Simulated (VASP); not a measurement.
## Geometry relaxation, with input and output: Ge (part 6 of 6)

Ge (Imma, 4 atoms in the cell); Kohn-Sham DFT of a periodic cell, LDA, VASP PAW LDA potentials, recommended, no spin polarisation (VASP 6.6.1); cutoff 220 eV, 3×2×3 k-mesh, Gaussian smearing of 0.02 eV. The structure was built on a prototype by a generator; it need not be a known phase.

Geometry of the input (Å; fractional positions):
```
4.0394  0.0000  -0.0000
0.0000  5.7125  0.0000
0.0000  0.0000  3.9810
Ge 0.0000  0.0000  0.0000
Ge 0.5000  0.5000  0.5000
Ge -0.0000  0.2500  0.5000
Ge 0.5000  0.7500  0.0000
```

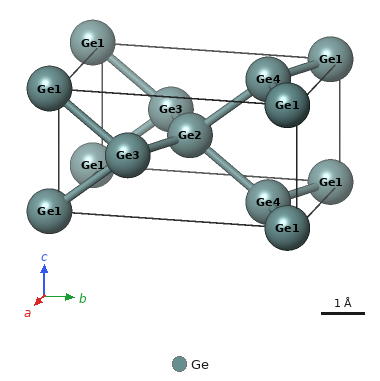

*The geometry at step 29, counting from 0 (ball-and-stick view of the cell of the calculation, seen slightly off an axis; atoms are numbered from 1 in the order of the input).*

## Trajectory as extended XYZ, continued
```
4
Lattice="4.0394 0.0000 0.0000 0.0000 5.7125 0.0000 0.0000 0.0000 2.9668" Properties=species:S:1:pos:R:3:forces:R:3 step=28 energy=-20.27002
Ge    4.0394    5.4865    0.0000    0.0000   0.0125   0.0000
Ge    2.0197    2.6303    1.4834    0.0000   0.0125   0.0000
Ge    0.0000    1.6541    1.4834    0.0000  -0.0125   0.0000
Ge    2.0197    4.5104    0.0000    0.0000  -0.0125   0.0000
4
Lattice="4.0394 0.0000 0.0000 0.0000 5.7125 0.0000 0.0000 0.0000 2.9673" Properties=species:S:1:pos:R:3:forces:R:3 step=29 energy=-20.27003
Ge    0.0000    5.4869    0.0000    0.0000  -0.0016   0.0000
Ge    2.0197    2.6306    1.4836    0.0000  -0.0016   0.0000
Ge    0.0000    1.6538    1.4836    0.0000   0.0016   0.0000
Ge    2.0197    4.5100    0.0000    0.0000   0.0016   0.0000
```

## Results in brief

- outcome: converged
- space group (tolerance 0.01 Å): Imma (74)
- electrons treated: 56
- free energy: −20.2700 eV
- Fermi energy: 8.428 eV
- gap on the k-point mesh: none (metallic)
- pressure: −4.37 GPa
- final volume: 68.47 Å³
- largest force (length of the vector) at the end: 0.002 eV/Å
- final cell: a = 4.039 Å, b = 5.713 Å, c = 2.967 Å, α = 90.00°, β = 90.00°, γ = 90.00°
- wall time: 84 s
- peak memory: 0.12 GiB

The k-point mesh may be coarse for a cell of this size, so the results may not be converged. The volume changed by more than 5 % on the plane waves of the start, so the result carries a basis error; a second relaxation from the end is advised.

Hardware: one MPI rank of Intel Xeon 6975P-C (Granite Rapids). The host was shared with other jobs.

A second look at the settings:

There is a fault in the input of the VASP run above. ENCUT = 220 eV lies below the default cutoff (ENMAX) of the Ge_d potential. An incomplete basis shows most in the stress, where it acts as a false pressure (Pulay stress), and so also in a relaxed cell. The usual choice for stresses is about 1.3 times the largest ENMAX.

So the calculation was run again with this line in the INCAR, all else as before:

```
ENCUT = 410
```

|  | first run | second run |
| --- | --- | --- |
| relaxed volume per atom (Å³) | 17.12 | 23.13 |
| relaxed length of the third cell vector (Å) | 2.967 | 4.010 |

With the change the relaxed volume per atom grows by 6.01 Å³ (35 %). As far as this setting goes, the second run's values are the better ones. The other settings and the input cell are as before, and weren't tested. Both runs hold part of the cell fixed (LATTICE_CONSTRAINTS).

Both runs used VASP 6.6.1, the later one in a build with local bug fixes that don't change this comparison. The second took 29 s on one core of an Intel Xeon 6975P-C, on a shared host.

The calculation was launched with:

```sh
cat potpaw_LDA.64/Ge_d/POTCAR > POTCAR
mpirun -np 1 vasp_std > vasp.out
```
